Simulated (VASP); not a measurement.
## Geometry relaxation of WC (part 2 of 2)

WC (P-6m2, 2 atoms in the cell); Kohn-Sham DFT of a periodic cell, PBE, VASP PAW PBE potentials, recommended, no spin polarisation (VASP 6.6.1); cutoff 350 eV, 18×18×14 k-mesh, Gaussian smearing of 0.1 eV. The structure derives from an entry of the Crystallography Open Database.

Geometry of the input (Å; fractional positions):
```
2.9142  0.0000  0.0000
-1.4571  2.5238  -0.0000
0.0000  0.0000  2.8424
W  0.0000  0.0000  0.0000
C  0.6667  0.3333  0.5000
```

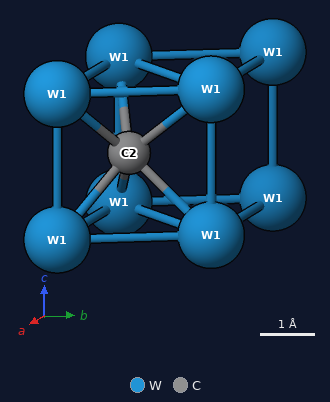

**Figure 1.** The geometry at step 1, counting from 0 (ball-and-stick view of the cell of the calculation, seen slightly off an axis; atoms are numbered from 1 in the order of the input).

Parts of OUTCAR, continued:
```
   IVDW    =     0    specifies the selected vdW correction
   LEPSILON=     F    determine dielectric tensor
   LRPA    =     F    only Hartree local field effects (RPA)
 conjugate gradient relaxation of ions
 non-spin polarized calculation
 Gauss-broadening in eV      SIGMA  =   0.10
  energy-cutoff  :      350.00
  volume of cell :       20.91
 maximum number of plane-waves:       332
 NGX is ok and might be reduce to    18
   NGX =  9   NGY =  9   NGZ =  9

--------------------------------------- Ionic step        1  -------------------------------------------

 number of electron      17.9999992 magnetization

 Free energy of the ion-electron system (eV)
  ---------------------------------------------------
  ext. energy  EPLUGINS =         0.00000000
  ---------------------------------------------------
  free energy    TOTEN  =       -22.45339253 eV

  energy without entropy =      -22.45202937  energy(sigma->0) =      -22.45271095

------------------------ aborting loop because EDIFF is reached ----------------------------------------

  FORCE on cell =-STRESS in cart. coord.  units (eV):
  Direction    XX          YY          ZZ          XY          YZ          ZX
  --------------------------------------------------------------------------------------
  -------------------------------------------------------------------------------------
  Total        0.0150680      0.0150680      0.0143243      0.0000000     -0.0000000      0.0000000
  in kB        1.1547922      1.1547922      1.0977983      0.0000000     -0.0000000      0.0000000
  external PRESSURE =       1.1357943 kB  Pullay stress =       0.0000000 kB

 VOLUME and BASIS-vectors are now :
 -----------------------------------------------------------------------------
  energy-cutoff  :      350.00
  volume of cell :       20.91
      direct lattice vectors                 reciprocal lattice vectors
     2.914228632  0.000000000  0.000000000     0.343143976  0.198114267  0.000000000
    -1.457114316  2.523796031  0.000000000     0.000000000  0.396228533  0.000000000
     0.000000000  0.000000000  2.842391335     0.000000000  0.000000000  0.351816440

 POSITION                                       TOTAL-FORCE (eV/Angst)
 -----------------------------------------------------------------------------------
      0.00000      0.00000      0.00000        -0.000000      0.000000      0.000000
      1.45711      0.84127      1.42120         0.000000      0.000000      0.000000
 -----------------------------------------------------------------------------------
    total drift:                               -0.000003      0.000002      0.000000

  FREE ENERGIE OF THE ION-ELECTRON SYSTEM (eV)
  ---------------------------------------------------
  free  energy   TOTEN  =       -22.4533925256 eV

  energy  without entropy=      -22.4520293663  energy(sigma->0) =      -22.45271095

--------------------------------------- Ionic step        2  -------------------------------------------

 number of electron      17.9999991 magnetization

------------------------ aborting loop because EDIFF is reached ----------------------------------------

  FORCE on cell =-STRESS in cart. coord.  units (eV):
  Direction    XX          YY          ZZ          XY          YZ          ZX
  --------------------------------------------------------------------------------------
  -------------------------------------------------------------------------------------
  Total       -0.0394513     -0.0394513     -0.0471889      0.0000000      0.0000000      0.0000000
  in kB       -3.0202585     -3.0202585     -3.6126265      0.0000000      0.0000000      0.0000000
  external PRESSURE =      -3.2177145 kB  Pullay stress =       0.0000000 kB

 VOLUME and BASIS-vectors are now :
 -----------------------------------------------------------------------------
  energy-cutoff  :      350.00
  volume of cell :       20.93
      direct lattice vectors                 reciprocal lattice vectors
     2.915287836  0.000000000  0.000000000     0.343019302  0.198042286  0.000000000
    -1.457643918  2.524713330 -0.000000000     0.000000000  0.396084573  0.000000000
     0.000000000 -0.000000000  2.843373442     0.000000000  0.000000000  0.351694922

 POSITION                                       TOTAL-FORCE (eV/Angst)
 -----------------------------------------------------------------------------------
      2.91529      0.00000      0.00000         0.000000     -0.000000      0.000000
      1.45764      0.84157      1.42169        -0.000000      0.000000      0.000000
 -----------------------------------------------------------------------------------
    total drift:                               -0.000003      0.000002      0.000000

  FREE ENERGIE OF THE ION-ELECTRON SYSTEM (eV)
  ---------------------------------------------------
  free  energy   TOTEN  =       -22.4533770502 eV

  energy  without entropy=      -22.4520099986  energy(sigma->0) =      -22.45269352

--------------------------------------- Ionic step        3  -------------------------------------------

 number of electron      17.9999992 magnetization

 Free energy of the ion-electron system (eV)
  ---------------------------------------------------
  ext. energy  EPLUGINS =         0.00000000
  ---------------------------------------------------
  free energy    TOTEN  =       -22.45339447 eV

  energy without entropy =      -22.45203032  energy(sigma->0) =      -22.45271239

 E-fermi :  10.9641     XC(G=0): -13.7583

 val. band max:       10.9600222028   @ k =   0.4444  -0.0000   0.5000
 cond. band min:      10.9789348261   @ k =   0.4444   0.0556   0.4286
 fundamental gap:      0.0189126233
 Fermi energy:        10.9640771897

 k-point     1 :       0.0000    0.0000    0.0000
  band No.  band energies     occupation
      1     -63.0440      2.00000
      2     -27.0232      2.00000
      3     -26.9274      2.00000
      4     -26.9274      2.00000
      5      -3.4344      2.00000
      6       6.7057      2.00000
      7       7.6673      2.00000
      8       7.6673      2.00000
      9      11.0711      0.13023
     10      14.1757      0.00000
     11      14.1757      0.00000
     12      16.5730      0.00000
     13      16.5730      0.00000

 k-point     2 :       0.0556    0.0000    0.0000
  band No.  band energies     occupation
      1     -63.0423      2.00000
      2     -27.0199      2.00000
      3     -26.9526      2.00000
      4     -26.9331      2.00000
      5      -3.3537      2.00000
      6       6.7360      2.00000
      7       7.5470      2.00000
      8       7.7427      2.00000
      9      10.8158      1.96396
     10      14.1465      0.00000
     11      14.4590      0.00000
     12      16.3963      0.00000
     13      16.5146      0.00000

 k-point     3 :       0.1111    0.0000    0.0000
  band No.  band energies     occupation
      1     -63.0375      2.00000
      2     -27.0245      2.00000
      3     -27.0107      2.00000
      4     -26.9494      2.00000
      5      -3.1181      2.00000
      6       6.7046      2.00000
      7       7.3490      2.00000
      8       7.9624      2.00000
      9      10.2426      2.00000
     10      14.0634      0.00000
     11      15.1038      0.00000
     12      15.9403      0.00000
     13      16.3535      0.00000

 k-point     4 :       0.1667    0.0000    0.0000
  band No.  band energies     occupation
      1     -63.0299      2.00000
      2     -27.1332      2.00000
      3     -26.9964      2.00000
      4     -26.9744      2.00000
      5      -2.7457      2.00000
      6       6.3267      2.00000
      7       7.4376      2.00000
      8       8.3103      2.00000
      9       9.5940      2.00000
     10      13.9392      0.00000
     11      15.3646      0.00000
     12      15.8464      0.00000
     13      16.1345      0.00000

 k-point     5 :       0.2222   -0.0000    0.0000
  band No.  band energies     occupation
      1     -63.0207      2.00000
      2     -27.2643      2.00000
      3     -27.0048      2.00000
      4     -26.9789      2.00000
      5      -2.2656      2.00000
      6       5.7740      2.00000
      7       7.6671      2.00000
      8       8.7557      2.00000
      9       8.9719      2.00000
     10      13.7917      0.00000
     11      14.8280      0.00000
     12      15.9057      0.00000
     13      16.5332      0.00000

 [... the levels of 18 k-points are left out ...]

 k-point    24 :       0.3889    0.1111    0.0000
  band No.  band energies     occupation
      1     -62.9880      2.00000
      2     -27.6676      2.00000
      3     -27.1658      2.00000
      4     -26.9153      2.00000
      5      -0.0929      2.00000
      6       4.1349      2.00000
      7       7.3958      2.00000
      8       7.4980      2.00000
      9      10.4764      2.00000
     10      12.7882      0.00000
     11      14.5030      0.00000
     12      15.7315      0.00000
     13      18.4590      0.00000

 [... further k-points ...]

------------------------ aborting loop because EDIFF is reached ----------------------------------------

  FORCE on cell =-STRESS in cart. coord.  units (eV):
  Direction    XX          YY          ZZ          XY          YZ          ZX
  --------------------------------------------------------------------------------------
  -------------------------------------------------------------------------------------
  Total        0.0016281      0.0016281     -0.0002798      0.0000000     -0.0000000      0.0000000
  in kB        0.1247422      0.1247422     -0.0214368      0.0000000     -0.0000000      0.0000000
  external PRESSURE =       0.0760158 kB  Pullay stress =       0.0000000 kB

 VOLUME and BASIS-vectors are now :
 -----------------------------------------------------------------------------
  energy-cutoff  :      350.00
  volume of cell :       20.91
      direct lattice vectors                 reciprocal lattice vectors
     2.914487266  0.000000000  0.000000000     0.343113525  0.198096686  0.000000000
    -1.457243633  2.524020015 -0.000000000     0.000000000  0.396193372  0.000000000
     0.000000000 -0.000000000  2.842631143     0.000000000  0.000000000  0.351786760

 POSITION                                       TOTAL-FORCE (eV/Angst)
 -----------------------------------------------------------------------------------
      0.00000      0.00000      0.00000        -0.000000      0.000000      0.000000
      1.45724      0.84134      1.42132         0.000000     -0.000000      0.000000
 -----------------------------------------------------------------------------------
    total drift:                               -0.000003      0.000002      0.000000

  FREE ENERGIE OF THE ION-ELECTRON SYSTEM (eV)
  ---------------------------------------------------
  free  energy   TOTEN  =       -22.4533944663 eV

  energy  without entropy=      -22.4520303214  energy(sigma->0) =      -22.45271239

 reached required accuracy - stopping structural energy minimisation
```

CONTCAR:
```
WC
   1.00000000000000
     2.9144872655099627    0.0000000000000000    0.0000000000000000
    -1.4572436327549814    2.5240200148641478   -0.0000000000000000
     0.0000000000000000   -0.0000000000000000    2.8426311430399398
  W               C
     1     1
Direct
     0.0000000000000000    0.0000000000000000    0.0000000000000000
     0.6666666699999979    0.3333333300000021    0.5000000000000000

  0.00000000E+00  0.00000000E+00  0.00000000E+00
  0.00000000E+00  0.00000000E+00  0.00000000E+00
```

Trajectory as extended XYZ (Å, eV, eV/Å), 3 frames, from step=0 to step=2:
```
2
Lattice="2.9142 0.0000 0.0000 -1.4571 2.5238 0.0000 0.0000 0.0000 2.8424" Properties=species:S:1:pos:R:3:forces:R:3 step=0 energy=-22.45339
W     0.0000    0.0000    0.0000    0.0000   0.0000   0.0000
C     1.4571    0.8413    1.4212    0.0000   0.0000   0.0000
2
Lattice="2.9153 0.0000 0.0000 -1.4576 2.5247 -0.0000 0.0000 -0.0000 2.8434" Properties=species:S:1:pos:R:3:forces:R:3 step=1 energy=-22.45338
W     2.9153    0.0000    0.0000    0.0000   0.0000   0.0000
C     1.4576    0.8416    1.4217    0.0000   0.0000   0.0000
2
Lattice="2.9145 0.0000 0.0000 -1.4572 2.5240 -0.0000 0.0000 -0.0000 2.8426" Properties=species:S:1:pos:R:3:forces:R:3 step=2 energy=-22.45339
W     0.0000    0.0000    0.0000    0.0000   0.0000   0.0000
C     1.4572    0.8413    1.4213    0.0000   0.0000   0.0000
```

The PBE cell relaxation behind this (2 atoms in its input) needed 57 s on one MPI rank of Intel Xeon Platinum 8259CL (Skylake/Cascade Lake). Launch command: `mpirun -np 1 vasp_std > vasp.out`. The host was shared, so the time is rough.

A closer look at the VASP input:

There is a fault in the input of the VASP run above. ENCUT = 350 eV lies below the default cutoff (ENMAX) of the C potential. An incomplete basis shows most in the stress, where it acts as a false pressure (Pulay stress), and so also in a relaxed cell. The usual choice for stresses is about 1.3 times the largest ENMAX.

So the calculation was run again with this line in the INCAR, and nothing else changed:

```
ENCUT = 520
```

|  | first run | second run |
| --- | --- | --- |
| relaxed volume per atom (Å³) | 10.46 | 10.55 |
| relaxed length of the first cell vector (Å) | 2.914 | 2.924 |
| relaxed length of the third cell vector (Å) | 2.843 | 2.850 |

With the change the relaxed volume per atom grows by 0.09 Å³ (0.9 %). As far as this setting goes, the second run's values are the better ones. The other settings and the input cell are as before, and weren't tested.

Both runs used VASP 6.6.1, the later one in a build with local bug fixes that don't change this comparison. The second took 127 s on one core of an Intel Xeon 6975P-C, on a shared host.
